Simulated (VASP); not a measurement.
# Core levels calculation of MgB₂ (part 2 of 2)

The same run, continued: MgB₂ (P6/mmm, 18 atoms in the cell); Kohn-Sham DFT of a periodic cell, PBEsol, VASP PAW PBE potentials, recommended, no spin polarisation (VASP 6.6.1); cutoff 300 eV, 7×7×5 k-mesh, methfessel-paxton of 0.1 eV. The structure derives from an entry of the Crystallography Open Database.

Geometry of the input (Å; fractional positions):
```
4.6275  2.6717  0.0000
-4.6275  2.6717  0.0000
0.0000  0.0000  7.0460
Mg 0.0000  0.0000  0.0000
Mg 0.0000  0.0000  0.5000
Mg 0.3333  0.6667  0.0000
Mg 0.3333  0.6667  0.5000
Mg 0.6667  0.3333  0.0000
Mg 0.6667  0.3333  0.5000
B  0.3333  0.3333  0.2500
B  0.3333  0.3333  0.7500
B  0.6667  0.0000  0.2500
B  0.6667  0.0000  0.7500
B  0.0000  0.6667  0.2500
B  0.0000  0.6667  0.7500
B  0.3333  1.0000  0.2500
B  0.3333  1.0000  0.7500
B  0.6667  0.6667  0.2500
B  0.6667  0.6667  0.7500
B  0.0000  0.3333  0.2500
B  0.0000  0.3333  0.7500
```

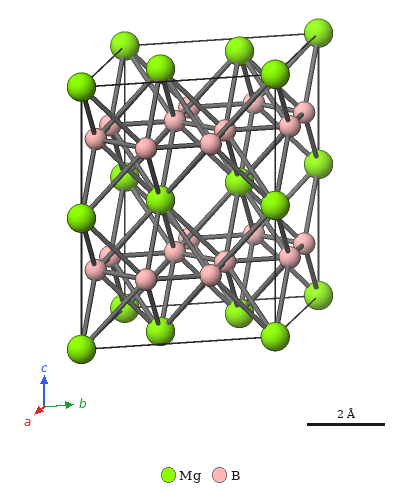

**Figure 1.** The input geometry (ball-and-stick view of the cell of the calculation, seen slightly off an axis).

### Parts of OUTCAR, continued
```
 Free energy of the ion-electron system (eV)
  ---------------------------------------------------
  ext. energy  EPLUGINS =         0.00000000
  ---------------------------------------------------
  free energy    TOTEN  =       -97.15500578 eV

  energy without entropy =      -97.15470006  energy(sigma->0) =      -97.15490387

 the core state eigenenergies are
   1-  1s  -1249.3399  2s    -69.8299  2p    -36.5817
   2-  1s  -1249.3399  2s    -69.8299  2p    -36.5817
   3-  1s  -1249.3399  2s    -69.8299  2p    -36.5817
   4-  1s  -1249.3399  2s    -69.8299  2p    -36.5817
   5-  1s  -1249.3399  2s    -69.8299  2p    -36.5817
   6-  1s  -1249.3399  2s    -69.8299  2p    -36.5817
   7-  1s   -167.2016
   8-  1s   -167.2016
   9-  1s   -167.2016
  10-  1s   -167.2016
  11-  1s   -167.2016
  12-  1s   -167.2016
  13-  1s   -167.2016
  14-  1s   -167.2016
  15-  1s   -167.2016
  16-  1s   -167.2016
  17-  1s   -167.2016
  18-  1s   -167.2016

 E-fermi :   5.1515     XC(G=0): -10.9947

 val. band max:        5.1246073627   @ k =   0.1429   0.0000   0.4000
 cond. band min:       5.1567733262   @ k =   0.1429   0.1429   0.2000
 fundamental gap:      0.0321659636
 Fermi energy:         5.1515258768

 k-point     1 :       0.0000    0.0000    0.0000
  band No.  band energies     occupation
      1      -7.2125      2.00000
      2      -5.9358      2.00000
      3      -2.2304      2.00000
      4      -2.0481      2.00000
      5      -2.0481      2.00000
      6      -2.0480      2.00000
      7      -2.0480      2.00000
      8      -1.1485      2.00000
      9      -1.1485      2.00000
     10      -1.1485      2.00000
     11      -1.1485      2.00000
     12      -0.6838      2.00000
     13      -0.6838      2.00000
     14      -0.0124      2.00000
     15      -0.0124      2.00000
     16       2.2640      2.00000
     17       3.1846      2.00000
     18       3.1846      2.00000
     19       3.1846      2.00000
     20       3.1846      2.00000
     21       5.5630     -0.00000
     22       5.5630     -0.00000
     23       5.9469     -0.00000
     24       5.9469     -0.00000
     25       6.8330     -0.00000
     26       7.0043     -0.00000
     27       7.0043     -0.00000
     28       7.0043     -0.00000
     29       7.0043     -0.00000
     30       8.7316      0.00000
     31       8.7316      0.00000
     32      11.4701      0.00000
     33      11.4752      0.00000
     34      11.7911      0.00000

 k-point     2 :       0.1429    0.0000    0.0000
  band No.  band energies     occupation
      1      -7.0944      2.00000
      2      -5.8285      2.00000
      3      -3.1561      2.00000
      4      -2.6686      2.00000
      5      -2.1948      2.00000
      6      -2.0949      2.00000
      7      -2.0418      2.00000
      8      -1.7292      2.00000
      9      -1.2276      2.00000
     10      -1.1744      2.00000
     11      -0.3798      2.00000
     12      -0.1236      2.00000
     13       0.1893      2.00000
     14       0.5216      2.00000
     15       0.8299      2.00000
     16       2.1232      2.00000
     17       2.3799      2.00000
     18       2.4249      2.00000
     19       3.7946      2.00000
     20       4.1950      2.00000
     21       4.9834      2.03873
     22       5.2581     -0.06133
     23       5.4145     -0.00127
     24       5.6288     -0.00000
     25       6.0190     -0.00000
     26       6.2320     -0.00000
     27       6.9394     -0.00000
     28       7.7410      0.00000
     29       8.0149      0.00000
     30       9.1524      0.00000
     31       9.2522      0.00000
     32      10.6161      0.00000
     33      11.4520      0.00000
     34      11.8805      0.00000

 k-point     3 :       0.2857    0.0000    0.0000
  band No.  band energies     occupation
      1      -6.7414      2.00000
      2      -5.5074      2.00000
      3      -4.3375      2.00000
      4      -3.2960      2.00000
      5      -3.0833      2.00000
      6      -2.4055      2.00000
      7      -2.1176      2.00000
      8      -1.6934      2.00000
      9      -1.5164      2.00000
     10      -0.2135      2.00000
     11       0.5718      2.00000
     12       0.8726      2.00000
     13       0.9417      2.00000
     14       1.4506      2.00000
     15       1.6610      2.00000
     16       1.9186      2.00000
     17       2.1670      2.00000
     18       2.7232      2.00000
     19       3.7248      2.00000
     20       3.9287      2.00000
     21       4.2526      2.00000
     22       4.4200      2.00000
     23       4.8047      2.00001
     24       4.9900      2.04472
     25       5.4516     -0.00019
     26       5.7113     -0.00000
     27       7.2850      0.00000
     28       8.1271      0.00000
     29       9.2463      0.00000
     30       9.6244      0.00000
     31      10.1793      0.00000
     32      10.4358      0.00000
     33      10.4777      0.00000
     34      11.5626      0.00000

 k-point     4 :       0.4286   -0.0000    0.0000
  band No.  band energies     occupation
      1      -6.1578      2.00000
      2      -5.3514      2.00000
      3      -4.9744      2.00000
      4      -4.2330      2.00000
      5      -3.2907      2.00000
      6      -2.6132      2.00000
      7      -2.3122      2.00000
      8      -1.7073      2.00000
      9      -1.0352      2.00000
     10      -0.1424      2.00000
     11       0.9805      2.00000
     12       1.6653      2.00000
     13       1.6898      2.00000
     14       2.0407      2.00000
     15       2.3200      2.00000
     16       2.5428      2.00000
     17       2.8382      2.00000
     18       2.9439      2.00000
     19       3.1629      2.00000
     20       3.2716      2.00000
     21       3.2882      2.00000
     22       3.7065      2.00000
     23       3.8995      2.00000
     24       4.0561      2.00000
     25       5.4514     -0.00019
     26       6.9416     -0.00000
     27       7.8713      0.00000
     28       8.2643      0.00000
     29       8.6395      0.00000
     30       8.6696      0.00000
     31       9.2375      0.00000
     32      10.5246      0.00000
     33      10.6593      0.00000
     34      11.0708      0.00000

 k-point     5 :       0.1429    0.1429    0.0000
  band No.  band energies     occupation
      1      -6.8588      2.00000
      2      -5.6144      2.00000
      3      -3.6850      2.00000
      4      -3.6850      2.00000
      5      -2.6885      2.00000
      6      -2.6885      2.00000
      7      -1.8264      2.00000
      8      -1.3364      2.00000
      9      -1.3364      2.00000
     10      -0.5028      2.00000
     11      -0.5028      2.00000
     12       1.0232      2.00000
     13       1.0232      2.00000
     14       1.5745      2.00000
     15       1.5745      2.00000
     16       1.5996      2.00000
     17       1.5996      2.00000
     18       2.6099      2.00000
     19       3.9791      2.00000
     20       4.4881      2.00000
     21       4.5623      2.00000
     22       4.5623      2.00000
     23       4.8449      2.00013
     24       5.1907      0.38973
     25       5.5070     -0.00001
     26       5.5070     -0.00001
     27       7.1542      0.00000
     28       8.5076      0.00000
     29       8.5076      0.00000
     30      10.0719      0.00000
     31      10.1466      0.00000
     32      10.1495      0.00000
     33      11.1146      0.00000
     34      11.7063      0.00000

 [... the levels of 18 k-points are left out ...]

 k-point    24 :       0.2857    0.2857    0.4000
  band No.  band energies     occupation
      1      -5.5007      2.00000
      2      -5.1620      2.00000
      3      -4.7126      2.00000
      4      -4.7126      2.00000
      5      -4.3907      2.00000
      6      -4.3907      2.00000
      7      -0.1182      2.00000
      8      -0.1182      2.00000
      9       0.1139      2.00000
     10       0.1139      2.00000
     11       0.5656      2.00000
     12       1.2643      2.00000
     13       1.4054      2.00000
     14       1.4054      2.00000
     15       1.5079      2.00000
     16       1.7800      2.00000
     17       2.5489      2.00000
     18       2.5489      2.00000
     19       3.2816      2.00000
     20       3.2816      2.00000
     21       3.3821      2.00000
     22       3.3821      2.00000
     23       3.8544      2.00000
     24       3.9497      2.00000
     25       6.9374     -0.00000
     26       6.9374     -0.00000
     27       7.9496      0.00000
     28       7.9496      0.00000
     29       8.4407      0.00000
     30       9.2653      0.00000
     31      10.2889      0.00000
     32      10.2901      0.00000
     33      10.3996      0.00000
     34      10.7247      0.00000

------------------------ aborting loop because EDIFF is reached ----------------------------------------

  FORCE on cell =-STRESS in cart. coord.  units (eV):
  Direction    XX          YY          ZZ          XY          YZ          ZX
  --------------------------------------------------------------------------------------
  -------------------------------------------------------------------------------------
  Total       -5.7688500     -5.7688500     -3.9045394     -0.0000000      0.0000000      0.0000000
  in kB      -53.0511697    -53.0511697    -35.9067034     -0.0000000      0.0000000      0.0000000
  external PRESSURE =     -47.3363476 kB  Pullay stress =       0.0000000 kB

 VOLUME and BASIS-vectors are now :
 -----------------------------------------------------------------------------
  energy-cutoff  :      300.00
  volume of cell :      174.22
      direct lattice vectors                 reciprocal lattice vectors
     4.627500000  2.671688371  0.000000000     0.108049703  0.187147575  0.000000000
    -4.627500000  2.671688371  0.000000000    -0.108049703  0.187147575  0.000000000
     0.000000000  0.000000000  7.046000000     0.000000000  0.000000000  0.141924496

 POSITION                                       TOTAL-FORCE (eV/Angst)
 -----------------------------------------------------------------------------------
      0.00000      0.00000      0.00000        -0.000000     -0.000000     -0.000000
      0.00000      0.00000      3.52300        -0.000000     -0.000000     -0.000000
     -1.54250      2.67169      0.00000        -0.000000     -0.000000     -0.000000
     -1.54250      2.67169      3.52300        -0.000000     -0.000000     -0.000000
      1.54250      2.67169      0.00000        -0.000000     -0.000000     -0.000000
      1.54250      2.67169      3.52300        -0.000000     -0.000000      0.000000
     -0.00000      1.78113      1.76150         0.000000     -0.000000     -0.000000
     -0.00000      1.78113      5.28450         0.000000     -0.000000     -0.000000
      3.08500      1.78113      1.76150         0.000000     -0.000000     -0.000000
      3.08500      1.78113      5.28450         0.000000     -0.000000      0.000000
     -3.08500      1.78113      1.76150         0.000000      0.000000     -0.000000
     -3.08500      1.78113      5.28450         0.000000      0.000000     -0.000000
      1.54250      0.89056      1.76150        -0.000000     -0.000000     -0.000000
      1.54250      0.89056      5.28450        -0.000000      0.000000     -0.000000
      0.00000      3.56225      1.76150        -0.000000      0.000000      0.000000
      0.00000      3.56225      5.28450        -0.000000      0.000000      0.000000
     -1.54250      0.89056      1.76150        -0.000000      0.000000      0.000000
     -1.54250      0.89056      5.28450         0.000000      0.000000      0.000000
 -----------------------------------------------------------------------------------
    total drift:                                0.000000     -0.000000     -0.000000

  FREE ENERGIE OF THE ION-ELECTRON SYSTEM (eV)
  ---------------------------------------------------
  free  energy   TOTEN  =       -97.1550057793 eV

  energy  without entropy=      -97.1547000647  energy(sigma->0) =      -97.15490387
```

### CONTCAR
```
MgB2
   1.00000000000000
     4.6275000000000004    2.6716883710000001    0.0000000000000000
    -4.6275000000000004    2.6716883710000001    0.0000000000000000
     0.0000000000000000    0.0000000000000000    7.0460000000000003
  Mg              B
     6    12
Direct
     0.0000000000000000    0.0000000000000000    0.0000000000000000
     0.0000000000000000    0.0000000000000000    0.5000000000000000
     0.3333333332999970    0.6666666667000030    0.0000000000000000
     0.3333333332999970    0.6666666667000030    0.5000000000000000
     0.6666666667000030    0.3333333332999970    0.0000000000000000
     0.6666666667000030    0.3333333332999970    0.5000000000000000
     0.3333333332999970    0.3333333333999988    0.2500000000000000
     0.3333333332999970    0.3333333333999988    0.7500000000000000
     0.6666666667000030    0.0000000000000000    0.2500000000000000
     0.6666666667000030    0.0000000000000000    0.7500000000000000
     0.0000000000000000    0.6666666667000030    0.2500000000000000
     0.0000000000000000    0.6666666667000030    0.7500000000000000
     0.3333333332999970    0.0000000000000000    0.2500000000000000
     0.3333333332999970    0.0000000000000000    0.7500000000000000
     0.6666666667000030    0.6666666666000012    0.2500000000000000
     0.6666666667000030    0.6666666666000012    0.7500000000000000
     0.0000000000000000    0.3333333332999970    0.2500000000000000
     0.0000000000000000    0.3333333332999970    0.7500000000000000

  0.00000000E+00  0.00000000E+00  0.00000000E+00
  0.00000000E+00  0.00000000E+00  0.00000000E+00
  0.00000000E+00  0.00000000E+00  0.00000000E+00
  0.00000000E+00  0.00000000E+00  0.00000000E+00
  0.00000000E+00  0.00000000E+00  0.00000000E+00
  0.00000000E+00  0.00000000E+00  0.00000000E+00
  0.00000000E+00  0.00000000E+00  0.00000000E+00
  0.00000000E+00  0.00000000E+00  0.00000000E+00
  0.00000000E+00  0.00000000E+00  0.00000000E+00
  0.00000000E+00  0.00000000E+00  0.00000000E+00
  0.00000000E+00  0.00000000E+00  0.00000000E+00
  0.00000000E+00  0.00000000E+00  0.00000000E+00
  0.00000000E+00  0.00000000E+00  0.00000000E+00
  0.00000000E+00  0.00000000E+00  0.00000000E+00
  0.00000000E+00  0.00000000E+00  0.00000000E+00
  0.00000000E+00  0.00000000E+00  0.00000000E+00
  0.00000000E+00  0.00000000E+00  0.00000000E+00
  0.00000000E+00  0.00000000E+00  0.00000000E+00
```

### Summary

```csv
quantity,value
outcome,converged
space group (tolerance 0.01 Å),P6/mmm (191)
electrons treated,48
free energy,−97.1550 eV
Fermi energy of the self-consistent step,5.152 eV
gap on the k-point mesh,none (metallic)
pressure,−4.73 GPa
largest force (length of the vector),under 0.001 eV/Å
wall time,13 s (CPU time 46 s)
peak memory,0.2 GiB
```

Hardware used: 4 MPI ranks of Intel Xeon 6975P-C (Granite Rapids). The host was shared with other jobs.

A closer look at the VASP input:

There is a fault in the input of the VASP run above. ENCUT = 300 eV lies below the default cutoff (ENMAX) of the B potential. An incomplete basis shows most in the stress, where it acts as a false pressure (Pulay stress), and so also in a relaxed cell. The usual choice for stresses is about 1.3 times the largest ENMAX.

The run was repeated with this line in the INCAR, all else as before:

```
ENCUT = 420
```

|  | first run | second run |
| --- | --- | --- |
| pressure (GPa) | -4.73 | -3.18 |

With the change the pressure rises by 1.55 GPa. As far as this setting goes, the second run's values are the better ones. The other settings and the input cell are as before, and weren't tested.

Both runs used VASP 6.6.1, the later one in a build with local bug fixes that don't change this comparison. The second took 96 s on one core of an Intel Xeon Platinum 8259CL, on a shared host.

The calculation was launched with:

```sh
cat potpaw_PBE.64/Mg/POTCAR potpaw_PBE.64/B/POTCAR > POTCAR
mpirun -np 4 vasp_std > vasp.out
```
